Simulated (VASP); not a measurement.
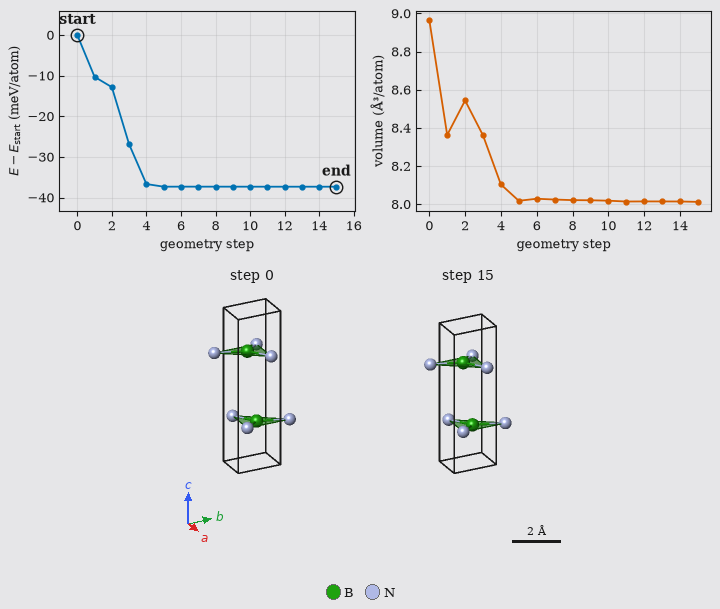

First and last geometry of a relaxation of a crystal of BN (set up in P6_3/mmc), with the history of the run. A polyhedral model of the cell of the calculation, seen slightly off an axis.

The run lets cell and atoms move.

Computed with Kohn-Sham DFT of a periodic cell, PBE with D3(BJ), VASP PAW PBE potentials, recommended in VASP.

Input
```
SYSTEM = BN
PREC = Accurate ; ENCUT = 350
EDIFF = 1E-7 ; ISMEAR = 0
SIGMA = 0.02 ; LREAL = .False.
LASPH = .True. ; NELM = 60
ALGO = Normal ; ISIF = 3
LWAVE = .False. ; LCHARG = .False.
GGA = PE ; IVDW = 12
IBRION = 2 ; NSW = 80
EDIFFG = -0.002 ; KPAR = 4
```

Run as
```bash
cat potpaw_PBE.64/B/POTCAR potpaw_PBE.64/N/POTCAR > POTCAR
mpirun -np 4 vasp_std > vasp.out
```

> Read the history and describe the run.

It converged. After 15 geometry steps the energy has fallen by 37.3 meV per atom. All forces vanish by symmetry, so only the cell relaxes. The pressure goes from −8.49 to −0.02 GPa. The atoms keep their places relative to the cell (all moves are under 0.005 Å). The drawn cell changes as follows: a = b 2.498 → 2.489 Å (−0.4 %), c 6.636 → 5.974 Å (−10.0 %); the volume changes by −10.6 %. Among the contacts that change: B–N 1.442 → 1.437 Å. The space group stays P6_3/mmc (No. 194). The volume changes by over a tenth within one run on a fixed set of plane waves, so the end point should be relaxed again from the new cell.

Timing: the PBE+D3(BJ) cell relaxation behind this (4 atoms in its input) took 69 s of wall time on 4 MPI ranks of Intel Xeon Platinum 8259CL (Skylake/Cascade Lake). The host was shared with other jobs.

A closer look at the VASP input:

A setting needs another look in the VASP run above. ENCUT = 350 eV lies below the default cutoff (ENMAX) of the N potential. An incomplete basis shows most in the stress, where it acts as a false pressure (Pulay stress), and so also in a relaxed cell. The usual choice for stresses is about 1.3 times the largest ENMAX.

The run was repeated with this line in the INCAR, all else as before:

```
ENCUT = 520
```

|  | first run | second run |
| --- | --- | --- |
| relaxed volume per atom (Å³) | 8.01 | 8.96 |
| relaxed length of the first cell vector (Å) | 2.489 | 2.507 |
| relaxed length of the third cell vector (Å) | 5.974 | 6.585 |
| gap on the k mesh (eV) | 4.20 | 4.27 |

With the change the relaxed volume per atom grows by 0.95 Å³ (12 %) and the gap rises by 0.07 eV. As far as this setting goes, the second run's values are the better ones. The other settings and the input cell are as before, and weren't tested. The table's cell vectors are those of the input file, which needn't be the axes named or drawn above.

Both runs used VASP 6.6.1, the later one in a build with local bug fixes that don't change this comparison. The second took 91 s on one core of an Intel Xeon 6975P-C, on a shared host.
